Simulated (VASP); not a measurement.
## MnPtS₃: geometry relaxation (part 1 of 2)

- system: MnPtS₃ (Pm-3m, 5 atoms in the cell)
- method: Kohn-Sham DFT of a periodic cell, PBEsol, VASP PAW PBE potentials, recommended, spin-polarised (VASP 6.6.1)

The structure was built on a prototype by a generator; it need not be a known phase.

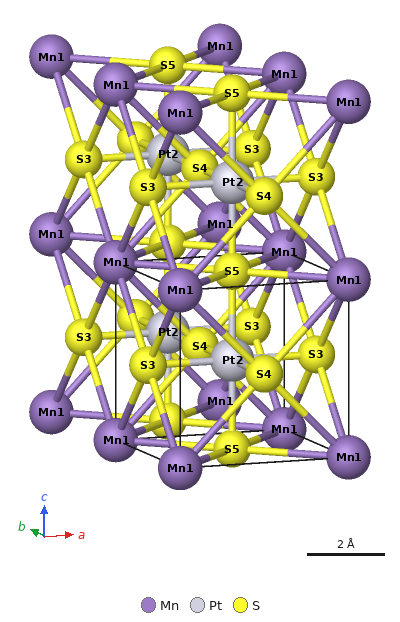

*The starting structure (ball-and-stick view of the cell of the calculation, repeated 1 × 2 × 2, seen slightly off an axis; atoms are numbered from 1 in the order of the input).*

**INCAR**
```
SYSTEM = MnPtS3
  ALGO = Fast
  EDIFF = 1E-6
  EDIFFG = -0.02
  ENCUT = 600
  GGA = PS
  IBRION = 2
  ISIF = 3
  ISMEAR = 0
  ISPIN = 2
  LASPH = .True.
  LCHARG = .False.
  LMAXMIX = 4
  LORBIT = 11
  LREAL = .False.
  LWAVE = .False.
  MAGMOM = 4 0 0 0 0
  NELM = 150
  NSW = 40
  PREC = Accurate
  SIGMA = 0.05
```

**KPOINTS**
```
k-points
0
Gamma
  6 6 6
  0 0 0
```

**POSCAR**
```
MnPtS3
1.0
    4.7171500000      0.0000000000      0.0000000000
    0.0000000000      4.7171500000      0.0000000000
    0.0000000000      0.0000000000      4.7171500000
Mn Pt S
1 1 3
Direct
    0.0000000000      0.0000000000      0.0000000000
    0.5000000000      0.5000000000      0.5000000000
    0.0000000000      0.5000000000      0.5000000000
    0.5000000000      0.0000000000      0.5000000000
    0.5000000000      0.5000000000      0.0000000000
```

Hardware: 1 thread of Intel Xeon (Granite Rapids), 192 GiB of memory available, shared host.

Launch command:
```bash
cat potpaw_PBE.64/Mn_pv/POTCAR potpaw_PBE.64/Pt/POTCAR potpaw_PBE.64/S/POTCAR > POTCAR
mpirun -np 1 vasp_std > vasp.out
```

**OSZICAR**
```
N       E                     dE             d eps       ncg     rms          rms(c)
DAV:   1     0.320541316765E+03    0.32054E+03   -0.22186E+04  2336   0.165E+03
DAV:   2    -0.448417398769E+00   -0.32099E+03   -0.30926E+03  2318   0.359E+02
DAV:   3    -0.299483197781E+02   -0.29500E+02   -0.27818E+02  2660   0.101E+02
DAV:   4    -0.310830602923E+02   -0.11347E+01   -0.11139E+01  2356   0.189E+01
DAV:   5    -0.311161387900E+02   -0.33078E-01   -0.32970E-01  2564   0.343E+00    0.279E+01
RMM:   6    -0.552087093483E+02   -0.24093E+02   -0.11613E+02  2331   0.654E+01    0.624E+01
RMM:   7    -0.255734334171E+02    0.29635E+02   -0.22338E+01  2103   0.291E+01    0.213E+01
RMM:   8    -0.268231311987E+02   -0.12497E+01   -0.12046E+00  2131   0.656E+00    0.997E+00
RMM:   9    -0.269503939197E+02   -0.12726E+00   -0.33731E-01  2110   0.365E+00    0.446E+00
RMM:  10    -0.269612500746E+02   -0.10856E-01   -0.12204E-01  2128   0.201E+00    0.216E+00
RMM:  11    -0.269400945993E+02    0.21155E-01   -0.36511E-02  2295   0.869E-01    0.118E+00
RMM:  12    -0.269370865083E+02    0.30081E-02   -0.15922E-02  2128   0.696E-01    0.673E-01
RMM:  13    -0.269383993414E+02   -0.13128E-02   -0.42441E-03  2329   0.285E-01    0.373E-01
RMM:  14    -0.269374051608E+02    0.99418E-03   -0.18150E-03  2318   0.231E-01    0.158E-01
RMM:  15    -0.269372145687E+02    0.19059E-03   -0.10566E-03  2288   0.157E-01    0.624E-02
RMM:  16    -0.269372447263E+02   -0.30158E-04   -0.17489E-04  2365   0.636E-02    0.172E-02
RMM:  17    -0.269372468947E+02   -0.21684E-05   -0.26110E-05  2255   0.320E-02    0.958E-03
RMM:  18    -0.269372467212E+02    0.17352E-06   -0.50830E-06  1496   0.145E-02
   1 F= -.26937247E+02 E0= -.26934305E+02  d E =-.269372E+02  mag=     4.3119
       N       E                     dE             d eps       ncg     rms          rms(c)
DAV:   1    -0.291928009562E+02   -0.22556E+01   -0.40610E+01  2156   0.569E+01    0.137E+01
RMM:   2    -0.271680821587E+02    0.20247E+01   -0.99762E+00  2111   0.230E+01    0.984E+00
RMM:   3    -0.269909714240E+02    0.17711E+00   -0.95264E-01  2173   0.670E+00    0.403E+00
RMM:   4    -0.269680678679E+02    0.22904E-01   -0.47447E-01  2118   0.403E+00    0.226E+00
RMM:   5    -0.269674574423E+02    0.61043E-03   -0.90614E-02  2289   0.163E+00    0.125E+00
RMM:   6    -0.269667674046E+02    0.69004E-03   -0.15959E-02  2150   0.898E-01    0.537E-01
RMM:   7    -0.269675224481E+02   -0.75504E-03   -0.43715E-03  2142   0.467E-01    0.182E-01
RMM:   8    -0.269676300416E+02   -0.10759E-03   -0.15127E-03  2394   0.218E-01    0.142E-01
RMM:   9    -0.269676783867E+02   -0.48345E-04   -0.21233E-04  2298   0.885E-02    0.903E-02
RMM:  10    -0.269676794385E+02   -0.10518E-05   -0.46265E-05  2207   0.431E-02    0.200E-02
RMM:  11    -0.269676810668E+02   -0.16283E-05   -0.18416E-05  2083   0.318E-02    0.110E-02
RMM:  12    -0.269676816015E+02   -0.53463E-06   -0.49175E-06  1680   0.133E-02
   2 F= -.26967682E+02 E0= -.26965369E+02  d E =-.304349E-01  mag=     4.3624
       N       E                     dE             d eps       ncg     rms          rms(c)
DAV:   1    -0.273457389969E+02   -0.37806E+00   -0.64442E+00  2146   0.232E+01    0.566E+00
RMM:   2    -0.271085821155E+02    0.23716E+00   -0.17538E+00  2112   0.956E+00    0.561E+00
RMM:   3    -0.270039856896E+02    0.10460E+00   -0.18466E-01  2175   0.300E+00    0.154E+00
RMM:   4    -0.269917753386E+02    0.12210E-01   -0.69000E-02  2167   0.112E+00    0.906E-01
RMM:   5    -0.269914743854E+02    0.30095E-03   -0.21177E-02  2280   0.762E-01    0.527E-01
RMM:   6    -0.269913841658E+02    0.90220E-04   -0.22192E-03  2152   0.290E-01    0.283E-01
RMM:   7    -0.269914035985E+02   -0.19433E-04   -0.73642E-04  2111   0.196E-01    0.741E-02
RMM:   8    -0.269913464184E+02    0.57180E-04   -0.30915E-04  2266   0.967E-02    0.450E-02
RMM:   9    -0.269913598423E+02   -0.13424E-04   -0.91257E-05  2378   0.543E-02    0.384E-02
RMM:  10    -0.269913572373E+02    0.26050E-05   -0.12612E-05  2043   0.226E-02    0.144E-02
RMM:  11    -0.269913559195E+02    0.13178E-05   -0.49555E-06  1771   0.133E-02    0.382E-03
RMM:  12    -0.269913558410E+02    0.78504E-07   -0.11068E-06  1242   0.625E-03
   3 F= -.26991356E+02 E0= -.26988850E+02  d E =-.541091E-01  mag=     4.3416
```

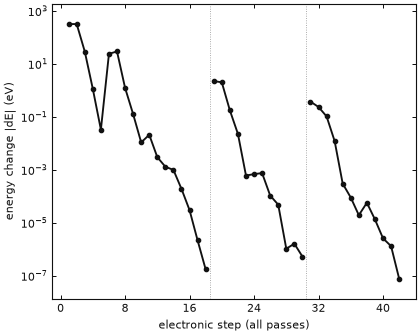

*Convergence of the self-consistent field: energy change |dE| against the electronic step. Each stretch between dotted lines is the SCF of one geometry step of a relaxation.*

The 3 ionic steps take 12 to 18 electronic steps each. The density is held fixed in the first few steps, and dE rises again when its update begins.

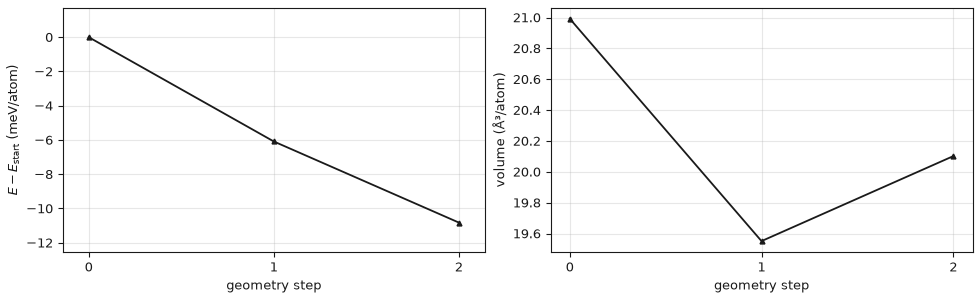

*Progress of the relaxation, step by step (steps are counted from 0).*

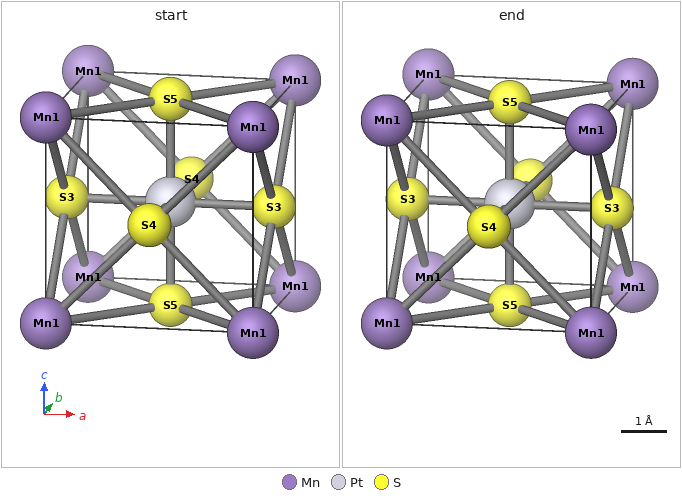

*Before (left) and after (right) the relaxation, at one scale (ball-and-stick view of the cell of the calculation, seen slightly off an axis).*

The atoms keep their places relative to the cell (all moves are under 0.005 Å). The volume changes by −4.2 %, with a = b = c 4.717 → 4.649 Å (−1.4 %). Among the contacts that change: Mn1–S3 3.336 → 3.288 Å, Pt2–S3 2.359 → 2.325 Å. The space group stays Pm-3m (No. 221). The energy falls by 10.8 meV per atom in 2 geometry steps. All forces vanish by symmetry, so only the cell relaxes. (Atoms are counted from 1 in the order of the input.)

**Parts of OUTCAR**
```
SYSTEM = MnPtS3
   EDIFF = 1E-6
   EDIFFG = -0.02
   ENCUT = 600
   GGA = PS
   IBRION = 2
   ISIF = 3
   ISMEAR = 0
   ISPIN = 2
   LASPH = .True.
   LORBIT = 11
   LREAL = .False.
   NELM = 150
   NSW = 40
   PREC = Accurate

 ion  position               nearest neighbor table
   1  0.000  0.000  0.000-
   2  0.500  0.500  0.500-   3 2.36   4 2.36   5 2.36   5 2.36   4 2.36   3 2.36
   3  0.000  0.500  0.500-   2 2.36   2 2.36
   4  0.500  0.000  0.500-   2 2.36   2 2.36
   5  0.500  0.500  0.000-   2 2.36   2 2.36

  LATTYP: Found a simple cubic cell.
 ALAT       =     4.7171500000

  Lattice vectors:

 A1 = (   4.7171500000,   0.0000000000,   0.0000000000)
 A2 = (   0.0000000000,   4.7171500000,   0.0000000000)
 A3 = (   0.0000000000,   0.0000000000,   4.7171500000)

Analysis of symmetry for initial positions (statically):
=====================================================================
 Subroutine PRICEL returns:
 Original cell was already a primitive cell.

 Routine SETGRP: Setting up the symmetry group for a
 simple cubic supercell.

 Subroutine GETGRP returns: Found 48 space group operations
 (whereof 48 operations were pure point group operations)
 out of a pool of 48 trial point group operations.

The static configuration has the point symmetry O_h .

Analysis of symmetry for dynamics (positions and initial velocities):
=====================================================================
 Subroutine PRICEL returns:
 Original cell was already a primitive cell.

 Routine SETGRP: Setting up the symmetry group for a
 simple cubic supercell.

 Subroutine GETGRP returns: Found 48 space group operations
 (whereof 48 operations were pure point group operations)
 out of a pool of 48 trial point group operations.

The dynamic configuration has the point symmetry O_h .

Analysis of structural, dynamic, and magnetic symmetry:
=====================================================================
 Subroutine PRICEL returns:
 Original cell was already a primitive cell.

 Routine SETGRP: Setting up the symmetry group for a
 simple cubic supercell.

 Subroutine GETGRP returns: Found 48 space group operations
 (whereof 48 operations were pure point group operations)
 out of a pool of 48 trial point group operations.

The overall configuration has the point symmetry O_h .

 Subroutine INISYM returns: Found 48 space group operations
 (whereof 48 operations are pure point group operations),
 and found     1 'primitive' translations

----------------------------------------------------------------------------------------

                                     Primitive cell

  volume of cell :     104.9637

  direct lattice vectors                    reciprocal lattice vectors
     4.717150000  0.000000000  0.000000000     0.211992411  0.000000000  0.000000000
     0.000000000  4.717150000  0.000000000     0.000000000  0.211992411  0.000000000
     0.000000000  0.000000000  4.717150000     0.000000000  0.000000000  0.211992411

  length of vectors
     4.717150000  4.717150000  4.717150000     0.211992411  0.211992411  0.211992411

  position of ions in fractional coordinates (direct lattice)
     0.000000000  0.000000000  0.000000000
     0.500000000  0.500000000  0.500000000
     0.000000000  0.500000000  0.500000000
     0.500000000  0.000000000  0.500000000
     0.500000000  0.500000000  0.000000000

  ion indices of the primitive-cell ions
   primitive index   ion index
                 1           1
                 2           2
                 3           3
                 4           4
                 5           5

----------------------------------------------------------------------------------------

 KPOINTS: k-points

Automatic generation of k-mesh.
 Grid dimensions read from file:
 generate k-points for:    6    6    6

 Generating k-lattice:

  Cartesian coordinates                     Fractional coordinates (reciprocal lattice)
     0.035332068  0.000000000  0.000000000     0.166666667  0.000000000  0.000000000
     0.000000000  0.035332068  0.000000000     0.000000000  0.166666667  0.000000000
     0.000000000  0.000000000  0.035332068     0.000000000  0.000000000  0.166666667

  Length of vectors
     0.035332068  0.035332068  0.035332068

  Shift w.r.t. Gamma in fractional coordinates (k-lattice)
     0.000000000  0.000000000  0.000000000

 Subroutine IBZKPT returns following result:
 ===========================================

 Found     20 irreducible k-points:

 Following reciprocal coordinates:
            Coordinates               Weight
  0.000000  0.000000  0.000000      1.000000
  0.166667  0.000000  0.000000      6.000000
  0.333333  0.000000  0.000000      6.000000
  0.500000  0.000000  0.000000      3.000000
  0.166667  0.166667  0.000000     12.000000
  0.333333  0.166667  0.000000     24.000000
  0.500000  0.166667  0.000000     12.000000
  0.333333  0.333333  0.000000     12.000000
  0.500000  0.333333  0.000000     12.000000
  0.500000  0.500000  0.000000      3.000000
  0.166667  0.166667  0.166667      8.000000
  0.333333  0.166667  0.166667     24.000000
  0.500000  0.166667  0.166667     12.000000
  0.333333  0.333333  0.166667     24.000000
  0.500000  0.333333  0.166667     24.000000
  0.500000  0.500000  0.166667      6.000000
  0.333333  0.333333  0.333333      8.000000
  0.500000  0.333333  0.333333     12.000000
  0.500000  0.500000  0.333333      6.000000
  0.500000  0.500000  0.500000      1.000000
   k-points           NKPTS =     20   k-points in BZ     NKDIM =     20   number of bands    NBANDS=     26
   number of dos      NEDOS =    301   number of ions     NIONS =      5
   total plane-waves  NPLWV =  64000
   dimension x,y,z NGX =    40 NGY =   40 NGZ =   40
   dimension x,y,z NGXF=    80 NGYF=   80 NGZF=   80
   ions per type =               1   1   3
   NGX,Y,Z   is equivalent  to a cutoff of  14.10, 14.10, 14.10 a.u.
   NGXF,Y,Z  is equivalent  to a cutoff of  28.19, 28.19, 28.19 a.u.
 SYSTEM =  MnPtS3
   PREC   = accura    normal or accurate (medium, high low for compatibility)
   ISTART =      0    job   : 0-new  1-cont  2-samecut
   ICHARG =      2    charge: 1-file 2-atom 10-const
   ISPIN  =      2    spin polarized calculation?
   LNONCOLLINEAR =      F non collinear calculations
   LSORBIT =      F    spin-orbit coupling
   LASPH  =      T    aspherical Exc in radial PAW
   ENCUT  =  600.0 eV  44.10 Ry    6.64 a.u.   9.42  9.42  9.42*2*pi/ulx,y,z
   NELM   =    150;   NELMIN=  2; NELMDL= -5     # of ELM steps
   EDIFF  = 0.1E-05   stopping-criterion for ELM
   LREAL  =      F    real-space projection
   EDIFFG = -.2E-01   stopping-criterion for IOM
   NSW    =     40    number of steps for IOM
   IBRION =      2    ionic relax: 0-MD 1-quasi-New 2-CG
   NFREE  =      1    steps in history (QN), initial steepest desc. (CG)
   ISIF   =      3    stress and relaxation
   ISYM   =      2    0-nonsym 1-usesym 2-fastsym
   POTIM  = 0.5000    time-step for ionic-motion
   TEBEG  =    0.0;   TEEND  =   0.0 temperature during run
   PSTRESS=    0.0 pullay stress
   NELECT =      41.0000    total number of electrons
   NUPDOWN=      -1.0000    fix difference up-down
   EMIN   =  10.00;   EMAX   =-10.00  energy-range for DOS
   EFERMI =   0.00;   METHOD = LEGACY
   ISMEAR =     0;   SIGMA  =   0.05  broadening in eV -4-tet -1-fermi 0-gaus
   EFERMI_NEDOS =   21; number of points for ismear=-14 and -15
   IALGO  =     68    algorithm
   IMIX   =      4    mixing-type and parameters
     AMIX     =   0.40;   BMIX     =  1.00
     AMIX_MAG =   1.60;   BMIX_MAG =  1.00
  volume/ion in A,a.u.               =      20.99       141.67
  Fermi-wavevector in a.u.,A,eV,Ry     =   1.196712  2.261458 19.485181  1.432120
  Thomas-Fermi vector in A             =   2.332646
   LORBIT       =     11    0 simple, 1 ext, 2 COOP (PROOUT), +10 PAW based schemes
   GGA     = PS    functional components
   LHFCALC =     F    Hartree Fock is set to
   AEXX    =    0.0000 exact exchange contribution
   IVDW    =     0    specifies the selected vdW correction
   LEPSILON=     F    determine dielectric tensor
   LRPA    =     F    only Hartree local field effects (RPA)
 conjugate gradient relaxation of ions
 spin polarized calculation
 RMM-DIIS sequential band-by-band and
 Gauss-broadening in eV      SIGMA  =   0.05
  energy-cutoff  :      600.00
  volume of cell :      104.96
 maximum number of plane-waves:      3544
 NGX is ok and might be reduce to    40
   NGX = 19   NGY = 19   NGZ = 19

--------------------------------------- Ionic step        1  -------------------------------------------

 number of electron      41.0000013 magnetization       4.3123504

 Free energy of the ion-electron system (eV)
  ---------------------------------------------------
  ext. energy  EPLUGINS =         0.00000000
  ---------------------------------------------------
  free energy    TOTEN  =       -26.93724672 eV

  energy without entropy =      -26.93136262  energy(sigma->0) =      -26.93430467

------------------------ aborting loop because EDIFF is reached ----------------------------------------

  FORCE on cell =-STRESS in cart. coord.  units (eV):
  Direction    XX          YY          ZZ          XY          YZ          ZX
  --------------------------------------------------------------------------------------
  -------------------------------------------------------------------------------------
  Total       -2.4291818     -2.4291818     -2.4291818     -0.0000000     -0.0000000     -0.0000000
  in kB      -37.0793016    -37.0793016    -37.0793016     -0.0000000     -0.0000000     -0.0000000
  external PRESSURE =     -37.0793016 kB  Pullay stress =       0.0000000 kB

 VOLUME and BASIS-vectors are now :
 -----------------------------------------------------------------------------
  energy-cutoff  :      600.00
  volume of cell :      104.96
      direct lattice vectors                 reciprocal lattice vectors
     4.717150000  0.000000000  0.000000000     0.211992411  0.000000000  0.000000000
     0.000000000  4.717150000  0.000000000     0.000000000  0.211992411  0.000000000
     0.000000000  0.000000000  4.717150000     0.000000000  0.000000000  0.211992411

 POSITION                                       TOTAL-FORCE (eV/Angst)
 -----------------------------------------------------------------------------------
      0.00000      0.00000      0.00000         0.000000      0.000000      0.000000
      2.35858      2.35858      2.35858         0.000000      0.000000      0.000000
      0.00000      2.35858      2.35858         0.000000      0.000000      0.000000
      2.35858      0.00000      2.35858         0.000000      0.000000      0.000000
      2.35858      2.35858      0.00000         0.000000      0.000000      0.000000
 -----------------------------------------------------------------------------------
    total drift:                               -0.000000     -0.000000     -0.000000

  FREE ENERGIE OF THE ION-ELECTRON SYSTEM (eV)
  ---------------------------------------------------
  free  energy   TOTEN  =       -26.9372467212 eV

  energy  without entropy=      -26.9313626154  energy(sigma->0) =      -26.93430467
```

(Continued in part 2 of 2.)

The PBEsol cell relaxation behind this (5 atoms in its input) took 3.2 min of wall time on one MPI rank of Intel Xeon 6975P-C (Granite Rapids). The machine was shared with other jobs, which can slow a run.

Checking the settings:

There is a warning in the output of the VASP run above:

```
Your highest band is occupied at some k-points! Unless you are
performing a calculation for an insulator or semiconductor, without
unoccupied bands, you have included TOO FEW BANDS!! Please increase
the parameter NBANDS in file INCAR to ensure that the highest band
is unoccupied at all k-points. It is always recommended to include
a few unoccupied bands to accelerate the convergence of
molecular-dynamics runs (even for insulators or semiconductors),
since the presence of unoccupied bands improves wavefunction
prediction and helps to suppress 'band-crossings'.
```

With 26 bands the highest one wasn't always empty. A run without an empty band can't tell whether further states should be occupied, and if they should, its results are off.

The run was repeated with this line in the INCAR, all else as before:

```
NBANDS = 37
```

The warning no longer appears.

|  | first run | second run |
| --- | --- | --- |
| energy per atom, σ → 0 (eV) | -5.3978 | -5.3978 |
| relaxed length of the first cell vector (Å) | 4.649 | 4.649 |

Here the values hardly move, which could only be known by checking.

Both runs used VASP 6.6.1, the later one in a build with local bug fixes. The second took 7.4 min on one core of an Intel Xeon Platinum 8375C, on a shared host.
